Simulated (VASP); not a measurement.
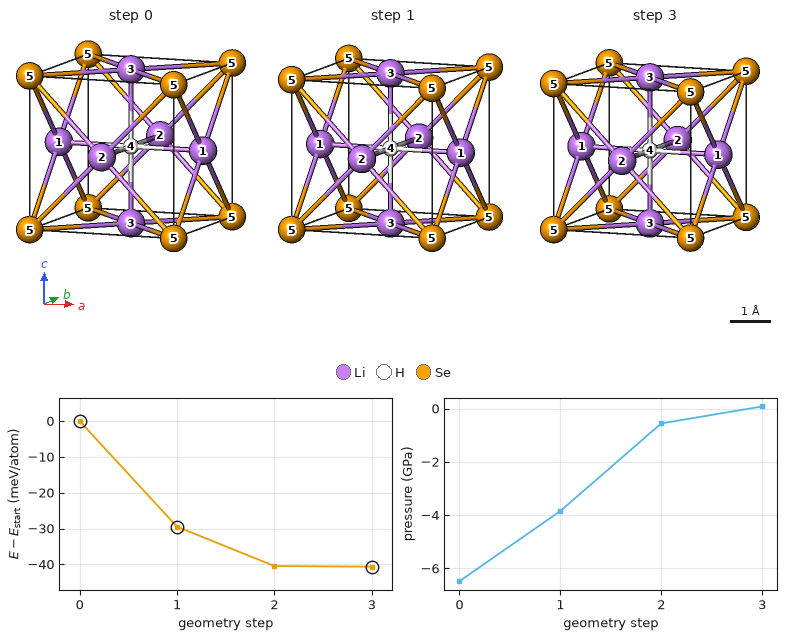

Frames of a relaxation of solid Li3HSe (a generated structure, set up in Pm-3m), marked on the history of the run. The picture is a ball-and-stick view of the cell of the calculation, seen slightly off an axis.

The run lets cell and atoms move.

All numbers below come from Kohn-Sham DFT of a periodic cell, PBE, VASP PAW PBE potentials, soft (VASP 6.6.1).

Input file:
```
SYSTEM = Li3HSe
  PREC = Accurate
  ENCUT = 300
  EDIFF = 1E-6
  ISMEAR = 0
  SIGMA = 0.03
  LREAL = .False.
  LASPH = .True.
  NELM = 80
  ALGO = Normal
  ISIF = 3
  LWAVE = .False.
  LCHARG = .False.
  GGA = PE
  IBRION = 2
  NSW = 90
  EDIFFG = -0.01
```

Command:
```bash
cat potpaw_PBE.64/Li_sv/POTCAR potpaw_PBE.64/H_s/POTCAR potpaw_PBE.64/Se/POTCAR > POTCAR
mpirun -np 1 vasp_std > vasp.out
```

Describe the path.

The energy falls by 40.7 meV per atom in 3 geometry steps. All forces vanish by symmetry, so only the cell relaxes. The pressure goes from −6.48 to 0.08 GPa. The atoms keep their places relative to the cell (all moves are under 0.005 Å). Cell: a = b = c 3.974 → 3.776 Å (−5.0 %). Volume −14.2 %. Some distances before and after: Li1–Se5 2.810 → 2.670 Å, Li1–H4 1.987 → 1.888 Å. The space group stays Pm-3m (No. 221). The volume changes by over a tenth within one run on a fixed set of plane waves, so the end point should be relaxed again from the new cell. From step 0 to 1: volume −7.2 %, energy −29.5 meV per atom. From step 1 to 3: volume −7.6 %, energy −11.2 meV per atom.

```tsv
step	E − E(0), meV/atom	pressure, GPa	volume, Å³/atom
0	0.00	-6.48	12.556
1	-29.48	-3.85	11.656
2	-40.48	-0.56	10.889
3	-40.66	0.08	10.772
```

Run time: the PBE cell relaxation behind this (5 atoms in its input) took 9.9 s (wall time) on one MPI rank of Intel Xeon Platinum 8488C (Sapphire Rapids). The host was shared with other jobs.

A second look at the settings:

There is a fault in the input of the VASP run above. ENCUT = 300 eV lies below the default cutoff (ENMAX) of the Li_sv potential. An incomplete basis shows most in the stress, where it acts as a false pressure (Pulay stress), and so also in a relaxed cell. The usual choice for stresses is about 1.3 times the largest ENMAX.

The run was repeated with this line in the INCAR, and nothing else changed:

```
ENCUT = 650
```

|  | first run | second run |
| --- | --- | --- |
| relaxed volume per atom (Å³) | 10.77 | 12.25 |
| relaxed length of the first cell vector (Å) | 3.776 | 3.942 |
| gap on the k mesh (eV) | 4.34 | 3.43 |

With the change the relaxed volume per atom grows by 1.48 Å³ (14 %) and the gap falls by 0.91 eV. As far as this setting goes, the second run's values are the better ones. The other settings and the input cell are as before, and weren't tested.

Both runs used VASP 6.6.1, the later one in a build with local bug fixes that don't change this comparison. The second took 17 s on one core of an Intel Xeon 6975P-C, on a shared host.
